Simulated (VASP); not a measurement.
Geometry relaxation of Al3InN4 (part 1 of 5)

- system: Al3InN4 (8 atoms in the cell)
- method: Kohn-Sham DFT of a periodic cell, PBEsol, VASP PAW PBE potentials, recommended, no spin polarisation (VASP 6.6.1)

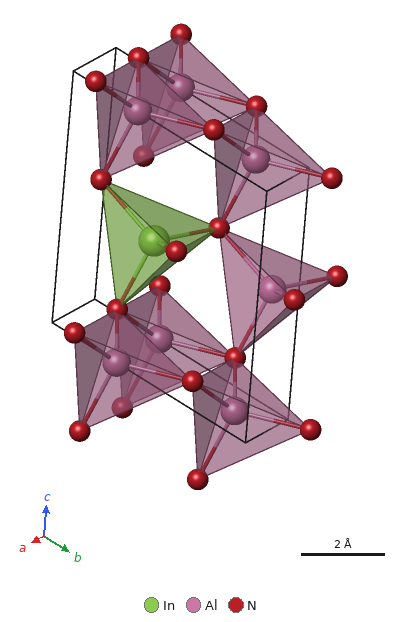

Figure 1. The starting structure (polyhedral view of the cell of the calculation, seen slightly off an axis; polyhedra are completed across the faces of the cell).

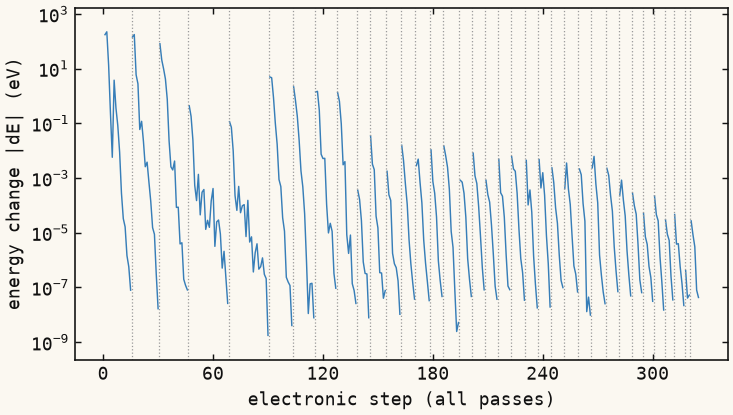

Figure 2. Convergence of the self-consistent field: energy change |dE| against the electronic step. Each stretch between dotted lines is the SCF of one geometry step of a relaxation. The 36 ionic steps take 3 to 22 electronic steps each. The density is held fixed in the first few steps, and dE rises again when its update begins.

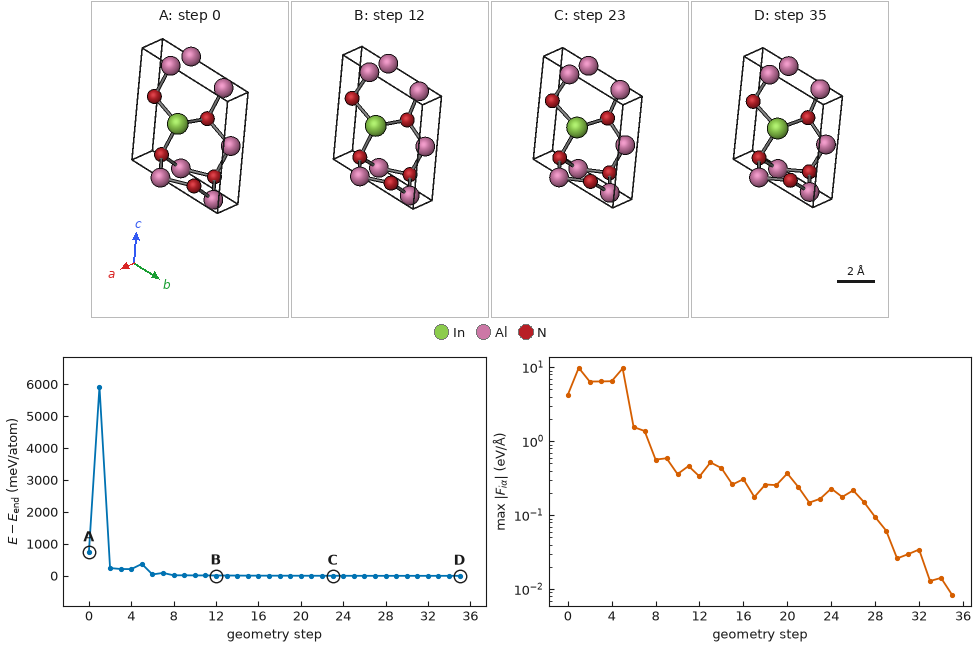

Figure 3. Frames of the relaxation (ball-and-stick view of the cell of the calculation, seen slightly off an axis) above the curves, on which the letters mark them (steps are counted from 0).

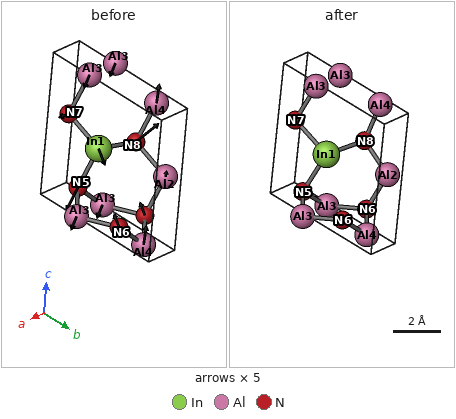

Figure 4. Before (left) and after (right) the relaxation, at one scale (ball-and-stick view of the cell of the calculation, seen slightly off an axis). The black arrows give the displacements (without the part carried along by the change of the cell), magnified 5 times. The largest move relative to the cell is that of N8, 0.28 Å. Largest moves by element: N 0.28 Å, Al 0.18 Å, In 0.16 Å. Cell: a 3.236 → 3.007 Å (−7.1 %), b 5.605 → 5.174 Å (−7.7 %), c 6.116 → 5.629 Å (−8.0 %), α 117.3° → 115.8°, β 105.3° → 105.5°. Volume −20.0 %. Distances before and after: In1–In1 3.236 → 3.007 Å, Al4–N8 1.979 → 1.762 Å, Al2–N8 1.967 → 1.760 Å, Al2–N7 1.967 → 1.769 Å. Among the angles that change: N5–Al4–N8 108.2° → 91.5°, N5–In1–N8 108.2° → 120.7°, N6–Al3–N7 108.2° → 120.3°. The space group stays Cm (No. 8). After 35 geometry steps the energy has fallen by 734 meV per atom. Largest force component: 4.2 eV/Å at the start, 0.0084 eV/Å at the end. (Atoms are counted from 1 in the order of the input.)

The input and output of the run follow.

INCAR:
```
SYSTEM = Al3InN4
ALGO = Normal ; EDIFF = 1E-7
EDIFFG = -0.01 ; ENCUT = 200
GGA = PS ; IBRION = 2
ISIF = 3 ; ISMEAR = 0
KPAR = 2 ; LASPH = .True.
LCHARG = .False. ; LREAL = .False.
LWAVE = .False. ; NELM = 80
NSW = 60 ; PREC = Accurate
SIGMA = 0.02
```

KPOINTS:
```
k-points
0
Gamma
  11 7 11
  0 0 0
```

POSCAR:
```
Al3InN4
1.0
   -3.2361101500      0.0000000000      0.0000000000
    0.0000000000      5.6051071800      0.0000000000
    1.6180550700     -2.8025535900     -5.1893756100
In Al N
1 3 4
Direct
    0.7503564900      0.4170231600      0.5007130000
    0.2503564900      0.9170231600      0.5007130000
    0.0003565100      0.3336898400      0.0007130000
    0.5003565100      0.8336898400      0.0007130000
    0.5596435000      0.2263101600      0.1192870000
    0.0596434900      0.7263101600      0.1192870000
    0.8096435000      0.1429768300      0.6192870000
    0.3096435000      0.6429768400      0.6192870000
```

Command:
```bash
cat potpaw_PBE.64/In_d/POTCAR potpaw_PBE.64/Al/POTCAR potpaw_PBE.64/N/POTCAR > POTCAR
mpirun -np 2 vasp_std > vasp.out
```

OSZICAR:
```
N       E                     dE             d eps       ncg     rms          rms(c)
DAV:   1     0.173515262226E+03    0.17352E+03   -0.11770E+04 12320   0.794E+02
DAV:   2    -0.481179666226E+02   -0.22163E+03   -0.21596E+03 14862   0.254E+02
DAV:   3    -0.613365297273E+02   -0.13219E+02   -0.13166E+02 14828   0.690E+01
DAV:   4    -0.615658387901E+02   -0.22931E+00   -0.22893E+00 15424   0.989E+00
DAV:   5    -0.615715502340E+02   -0.57114E-02   -0.57092E-02 15054   0.133E+00    0.207E+01
DAV:   6    -0.578025888346E+02    0.37690E+01   -0.10628E+01 18348   0.311E+01    0.121E+01
DAV:   7    -0.574446408598E+02    0.35795E+00   -0.12252E+00 18496   0.827E+00    0.438E+00
DAV:   8    -0.573622335372E+02    0.82407E-01   -0.14362E-01 16432   0.298E+00    0.133E+00
DAV:   9    -0.573534620906E+02    0.87714E-02   -0.16464E-02 17388   0.147E+00    0.447E-01
DAV:  10    -0.573537396281E+02   -0.27754E-03   -0.18304E-03 14062   0.264E-01    0.245E-01
DAV:  11    -0.573537069793E+02    0.32649E-04   -0.46897E-04 17588   0.176E-01    0.613E-02
DAV:  12    -0.573537232821E+02   -0.16303E-04   -0.75747E-05 13774   0.513E-02    0.297E-02
DAV:  13    -0.573537218276E+02    0.14544E-05   -0.46450E-06 18642   0.168E-02    0.230E-02
DAV:  14    -0.573537212614E+02    0.56623E-06   -0.50467E-06 17168   0.163E-02    0.534E-03
DAV:  15    -0.573537213402E+02   -0.78815E-07   -0.32921E-07 13112   0.410E-03
   1 F= -.57353721E+02 E0= -.57353721E+02  d E =-.573537E+02
       N       E                     dE             d eps       ncg     rms          rms(c)
DAV:   1    -0.200457749789E+03   -0.14310E+03   -0.30056E+03 16624   0.830E+02    0.167E+02
DAV:   2    -0.246234719880E+02    0.17583E+03   -0.13220E+03 16032   0.615E+02    0.389E+01
DAV:   3    -0.187181185697E+02    0.59054E+01   -0.22468E+02 17008   0.203E+02    0.223E+01
DAV:   4    -0.159424800805E+02    0.27756E+01   -0.24393E+01 18410   0.558E+01    0.278E+01
DAV:   5    -0.160017150509E+02   -0.59235E-01   -0.17803E+00 17100   0.232E+01    0.212E+01
DAV:   6    -0.158836467615E+02    0.11807E+00   -0.12773E+00 16626   0.141E+01    0.444E+00
DAV:   7    -0.158617542623E+02    0.21892E-01   -0.36185E-01 18024   0.914E+00    0.315E+00
DAV:   8    -0.158591723095E+02    0.25820E-02   -0.63685E-02 15524   0.237E+00    0.240E+00
DAV:   9    -0.158629626374E+02   -0.37903E-02   -0.18858E-02 18364   0.188E+00    0.530E-01
DAV:  10    -0.158622614692E+02    0.70117E-03   -0.33086E-03 17998   0.840E-01    0.412E-01
DAV:  11    -0.158621232357E+02    0.13823E-03   -0.12877E-03 16146   0.282E-01    0.117E-01
DAV:  12    -0.158621079699E+02    0.15266E-04   -0.78160E-05 16424   0.802E-02    0.628E-02
DAV:  13    -0.158620992018E+02    0.87682E-05   -0.34702E-05 19068   0.689E-02    0.195E-02
DAV:  14    -0.158620994990E+02   -0.29724E-06   -0.48850E-06 14942   0.170E-02    0.130E-02
DAV:  15    -0.158620994824E+02    0.16586E-07   -0.42113E-07 12606   0.549E-03
   2 F= -.15862099E+02 E0= -.15862099E+02  d E =0.414916E+02
       N       E                     dE             d eps       ncg     rms          rms(c)
DAV:   1    -0.966227126826E+02   -0.80761E+02   -0.26554E+03 13112   0.102E+03    0.367E+02
DAV:   2    -0.759956084977E+02    0.20627E+02   -0.37182E+02 14664   0.145E+02    0.111E+02
DAV:   3    -0.661951829330E+02    0.98004E+01   -0.23055E+01 16732   0.524E+01    0.126E+02
DAV:   4    -0.620222803534E+02    0.41729E+01   -0.49701E+00 17248   0.545E+01    0.396E+01
DAV:   5    -0.612633769755E+02    0.75890E+00   -0.24618E+00 19648   0.383E+01    0.792E+00
DAV:   6    -0.612861538881E+02   -0.22777E-01   -0.50540E-01 14942   0.700E+00    0.128E+00
DAV:   7    -0.612835994654E+02    0.25544E-02   -0.13756E-02 15510   0.881E-01    0.122E+00
DAV:   8    -0.612816326161E+02    0.19668E-02   -0.16828E-03 20324   0.867E-01    0.112E+00
DAV:   9    -0.612774671824E+02    0.41654E-02   -0.55069E-03 18144   0.126E+00    0.109E+00
DAV:  10    -0.612773833612E+02    0.83821E-04   -0.14108E-03 19000   0.513E-01    0.250E-01
DAV:  11    -0.612772977376E+02    0.85624E-04   -0.35436E-04 18088   0.185E-01    0.859E-02
DAV:  12    -0.612773016046E+02   -0.38670E-05   -0.37053E-05 18078   0.735E-02    0.380E-02
DAV:  13    -0.612772973191E+02    0.42854E-05   -0.11009E-05 17714   0.776E-02    0.290E-02
DAV:  14    -0.612772975170E+02   -0.19782E-06   -0.87421E-06 13622   0.184E-02    0.660E-03
DAV:  15    -0.612772976349E+02   -0.11791E-06   -0.47589E-07 13488   0.451E-03    0.139E-03
DAV:  16    -0.612772975545E+02    0.80329E-07   -0.27137E-08  7260   0.188E-03
   3 F= -.61277298E+02 E0= -.61277298E+02  d E =-.392358E+01
       N       E                     dE             d eps       ncg     rms          rms(c)
DAV:   1    -0.617159905725E+02   -0.43869E+00   -0.63386E+00 14964   0.446E+01    0.356E+00
DAV:   2    -0.615356713515E+02    0.18032E+00   -0.49692E-01 15306   0.169E+01    0.118E+00
DAV:   3    -0.615113362708E+02    0.24335E-01   -0.96428E-02 17496   0.752E+00    0.720E-01
DAV:   4    -0.615118711318E+02   -0.53486E-03   -0.11789E-02 13250   0.722E-01    0.819E-01
DAV:   5    -0.615120201655E+02   -0.14903E-03   -0.15067E-04 19096   0.124E-01    0.855E-01
DAV:   6    -0.615106639636E+02    0.13562E-02   -0.31651E-03 15362   0.475E-01    0.161E+00
DAV:   7    -0.615107087283E+02   -0.44765E-04   -0.20486E-04 15584   0.106E-01    0.175E+00
DAV:   8    -0.615104079978E+02    0.30073E-03   -0.73608E-04 16700   0.385E-01    0.238E-01
DAV:   9    -0.615107867810E+02   -0.37878E-03   -0.23674E-03 17302   0.541E-01    0.243E+00
DAV:  10    -0.615107735446E+02    0.13236E-04   -0.27408E-04 14492   0.112E-01    0.237E+00
DAV:  11    -0.615108018575E+02   -0.28313E-04   -0.74008E-06 19542   0.281E-02    0.241E+00
DAV:  12    -0.615107862019E+02    0.15656E-04   -0.18463E-06 17950   0.186E-02    0.240E+00
DAV:  13    -0.615106412887E+02    0.14491E-03   -0.55182E-05 18446   0.155E-01    0.214E+00
DAV:  14    -0.615102289361E+02    0.41235E-03   -0.11759E-03 17624   0.867E-01    0.468E-01
DAV:  15    -0.615102257766E+02    0.31595E-05   -0.41949E-04 19416   0.251E-01    0.228E-01
DAV:  16    -0.615102008974E+02    0.24879E-04   -0.41725E-05 16168   0.781E-02    0.160E-01
DAV:  17    -0.615101718730E+02    0.29024E-04   -0.71836E-05 14898   0.653E-02    0.186E-01
DAV:  18    -0.615101628990E+02    0.89739E-05   -0.41995E-05 16242   0.580E-02    0.105E-01
DAV:  19    -0.615101623931E+02    0.50596E-06   -0.33218E-06 17266   0.143E-02    0.570E-02
DAV:  20    -0.615101603080E+02    0.20850E-05   -0.35920E-06 18766   0.319E-02    0.348E-02
DAV:  21    -0.615101600743E+02    0.23372E-06   -0.12332E-06 14728   0.640E-03    0.263E-02
DAV:  22    -0.615101601002E+02   -0.25917E-07   -0.46765E-08  6928   0.164E-03
   4 F= -.61510160E+02 E0= -.61510160E+02  d E =-.415644E+01
       N       E                     dE             d eps       ncg     rms          rms(c)
DAV:   1    -0.616246235197E+02   -0.11446E+00   -0.25109E+00 14966   0.288E+01    0.224E+00
DAV:   2    -0.615534630257E+02    0.71160E-01   -0.19706E-01 15400   0.108E+01    0.743E-01
DAV:   3    -0.615436744811E+02    0.97885E-02   -0.38487E-02 17488   0.489E+00    0.441E-01
DAV:   4    -0.615439026600E+02   -0.22818E-03   -0.49978E-03 13218   0.470E-01    0.503E-01
DAV:   5    -0.615439680309E+02   -0.65371E-04   -0.67746E-05 19216   0.849E-02    0.525E-01
DAV:   6    -0.615434759788E+02    0.49205E-03   -0.12355E-03 16750   0.349E-01    0.105E+00
DAV:   7    -0.615434222303E+02    0.53748E-04   -0.26387E-04 15510   0.364E-01    0.335E-01
DAV:   8    -0.615435188155E+02   -0.96585E-04   -0.13093E-03 16918   0.345E-01    0.137E+00
DAV:   9    -0.615434129298E+02    0.10589E-03   -0.14906E-04 17034   0.213E-01    0.105E+00
DAV:  10    -0.615434201404E+02   -0.72106E-05   -0.59515E-06 15400   0.213E-02    0.107E+00
DAV:  11    -0.615432679248E+02    0.15222E-03   -0.33621E-04 17526   0.467E-01    0.369E-01
DAV:  12    -0.615432724658E+02   -0.45410E-05   -0.22196E-04 19800   0.326E-01    0.868E-02
DAV:  13    -0.615432654244E+02    0.70414E-05   -0.46402E-05 15630   0.699E-02    0.460E-02
DAV:  14    -0.615432650587E+02    0.36565E-06   -0.15833E-06 17528   0.103E-02    0.378E-02
DAV:  15    -0.615432632075E+02    0.18513E-05   -0.13515E-06 14104   0.768E-03    0.538E-02
DAV:  16    -0.615432592880E+02    0.39194E-05   -0.14208E-05 17688   0.311E-02    0.797E-02
DAV:  17    -0.615432597511E+02   -0.46309E-06   -0.13872E-05 20152   0.507E-02    0.178E-02
DAV:  18    -0.615432591795E+02    0.57165E-06   -0.18354E-06 17932   0.233E-02    0.299E-02
DAV:  19    -0.615432579822E+02    0.11973E-05   -0.18837E-06 17446   0.110E-02    0.161E-02
DAV:  20    -0.615432576823E+02    0.29987E-06   -0.40648E-07 10472   0.583E-03    0.116E-02
DAV:  21    -0.615432574733E+02    0.20903E-06   -0.25388E-07  8846   0.315E-03    0.507E-03
DAV:  22    -0.615432574750E+02   -0.17571E-08   -0.23492E-08  6496   0.259E-03
   5 F= -.61543257E+02 E0= -.61543257E+02  d E =-.418954E+01
       N       E                     dE             d eps       ncg     rms          rms(c)
DAV:   1    -0.565881611638E+02    0.49551E+01   -0.11047E+03 13628   0.214E+02    0.217E+01
DAV:   2    -0.612307303083E+02   -0.46426E+01   -0.73612E+01 15776   0.620E+01    0.835E+00
DAV:   3    -0.603599106159E+02    0.87082E+00   -0.25486E+00 18796   0.222E+01    0.694E+00
DAV:   4    -0.602607172479E+02    0.99193E-01   -0.71589E-01 18484   0.762E+00    0.445E+00
DAV:   5    -0.602436887704E+02    0.17028E-01   -0.88136E-02 17732   0.324E+00    0.155E+00
DAV:   6    -0.602428104554E+02    0.87831E-03   -0.24346E-02 18914   0.201E+00    0.443E-01
DAV:   7    -0.602432957743E+02   -0.48532E-03   -0.48253E-03 13030   0.466E-01    0.265E-01
DAV:   8    -0.602432608250E+02    0.34949E-04   -0.15822E-04 16644   0.121E-01    0.131E-01
DAV:   9    -0.602432494475E+02    0.11377E-04   -0.11120E-04 17024   0.936E-02    0.304E-02
DAV:  10    -0.602432492134E+02    0.23411E-06   -0.10329E-05 16464   0.294E-02    0.121E-02
DAV:  11    -0.602432490559E+02    0.15747E-06   -0.24382E-06 18442   0.200E-02    0.569E-03
DAV:  12    -0.602432489390E+02    0.11695E-06   -0.18159E-07  8434   0.570E-03    0.794E-04
DAV:  13    -0.602432489430E+02   -0.40254E-08   -0.10818E-07  7088   0.293E-03
   6 F= -.60243249E+02 E0= -.60243249E+02  d E =0.130001E+01
       N       E                     dE             d eps       ncg     rms          rms(c)
DAV:   1    -0.623913408006E+02   -0.21481E+01   -0.43253E+02 14216   0.142E+02    0.179E+01
DAV:   2    -0.630708795280E+02   -0.67954E+00   -0.10724E+01 17118   0.290E+01    0.355E+00
DAV:   3    -0.628926316531E+02    0.17825E+00   -0.57573E-01 19144   0.885E+00    0.318E+00
DAV:   4    -0.628689415320E+02    0.23690E-01   -0.15162E-01 18076   0.408E+00    0.108E+00
DAV:   5    -0.628707562340E+02   -0.18147E-02   -0.17847E-02 18512   0.144E+00    0.316E-01
DAV:   6    -0.628712343450E+02   -0.47811E-03   -0.16197E-03 18066   0.360E-01    0.117E-01
DAV:   7    -0.628712833852E+02   -0.49040E-04   -0.20646E-04 15524   0.118E-01    0.388E-02
DAV:   8    -0.628712843466E+02   -0.96135E-06   -0.18521E-05 15000   0.288E-02    0.131E-02
DAV:   9    -0.628712843355E+02    0.11049E-07   -0.61888E-06 15576   0.181E-02    0.819E-03
DAV:  10    -0.628712844699E+02   -0.13443E-06   -0.76463E-07 15234   0.766E-03    0.390E-03
DAV:  11    -0.628712846109E+02   -0.14100E-06   -0.94574E-08  7388   0.287E-03    0.544E-04
DAV:  12    -0.628712846032E+02    0.77416E-08   -0.36094E-08  7312   0.171E-03
   7 F= -.62871285E+02 E0= -.62871285E+02  d E =-.132803E+01
       N       E                     dE             d eps       ncg     rms          rms(c)
DAV:   1    -0.642709834727E+02   -0.13997E+01   -0.83932E+01 14874   0.153E+02    0.108E+01
DAV:   2    -0.627973370586E+02    0.14736E+01   -0.69890E+00 16886   0.414E+01    0.404E+00
DAV:   3    -0.624980373645E+02    0.29930E+00   -0.11047E+00 16058   0.252E+01    0.161E+00
DAV:   4    -0.625054540699E+02   -0.74167E-02   -0.25129E-01 13224   0.280E+00    0.142E+00
DAV:   5    -0.625003190529E+02    0.51350E-02   -0.40032E-03 19548   0.789E-01    0.114E+00
DAV:   6    -0.624950756638E+02    0.52434E-02   -0.47021E-03 16600   0.131E+00    0.502E-01
DAV:   7    -0.624949687540E+02    0.10691E-03   -0.14711E-03 17916   0.399E-01    0.225E-01
DAV:   8    -0.624949785395E+02   -0.97855E-05   -0.19872E-04 15458   0.104E-01    0.112E-01
DAV:   9    -0.624949565312E+02    0.22008E-04   -0.66421E-05 18082   0.123E-01    0.783E-02
DAV:  10    -0.624949453513E+02    0.11180E-04   -0.19579E-05 18068   0.547E-02    0.422E-02
DAV:  11    -0.624949450279E+02    0.32344E-06   -0.75918E-06 15684   0.218E-02    0.201E-02
DAV:  12    -0.624949451206E+02   -0.92739E-07   -0.47283E-07 12846   0.492E-03
   8 F= -.62494945E+02 E0= -.62494945E+02  d E =0.376339E+00
       N       E                     dE             d eps       ncg     rms          rms(c)
```

(Continued in part 2 of 5.)

Run time: the PBEsol cell relaxation behind this (8 atoms in its input) took 24 min of wall time on 2 MPI ranks of Intel Xeon Platinum 8259CL (Skylake/Cascade Lake). The host was shared with other jobs, which can slow a run.

A closer look at the VASP input:

There is a fault in the input of the VASP run above. ENCUT = 200 eV lies below the default cutoff (ENMAX) of the N potential. An incomplete basis shows most in the stress, where it acts as a false pressure (Pulay stress), and so also in a relaxed cell. The usual choice for stresses is about 1.3 times the largest ENMAX.

The run was repeated with this line in the INCAR, and nothing else changed:

```
ENCUT = 520
```

|  | first run | second run |
| --- | --- | --- |
| relaxed volume per atom (Å³) | 9.41 | 11.63 |
| relaxed length of the first cell vector (Å) | 3.007 | 3.206 |
| relaxed length of the second cell vector (Å) | 5.174 | 5.574 |
| relaxed length of the third cell vector (Å) | 5.629 | 6.103 |
| gap on the k mesh (eV) | 2.83 | 2.21 |

With the change the relaxed volume per atom grows by 2.22 Å³ (24 %) and the gap falls by 0.62 eV. As far as this setting goes, the second run's values are the better ones. The other settings and the input cell are as before, and weren't tested.

Both runs used VASP 6.6.1, the later one in a build with local bug fixes that don't change this comparison. The second took 66 min on one core of an Intel Xeon 6975P-C, on a shared host.
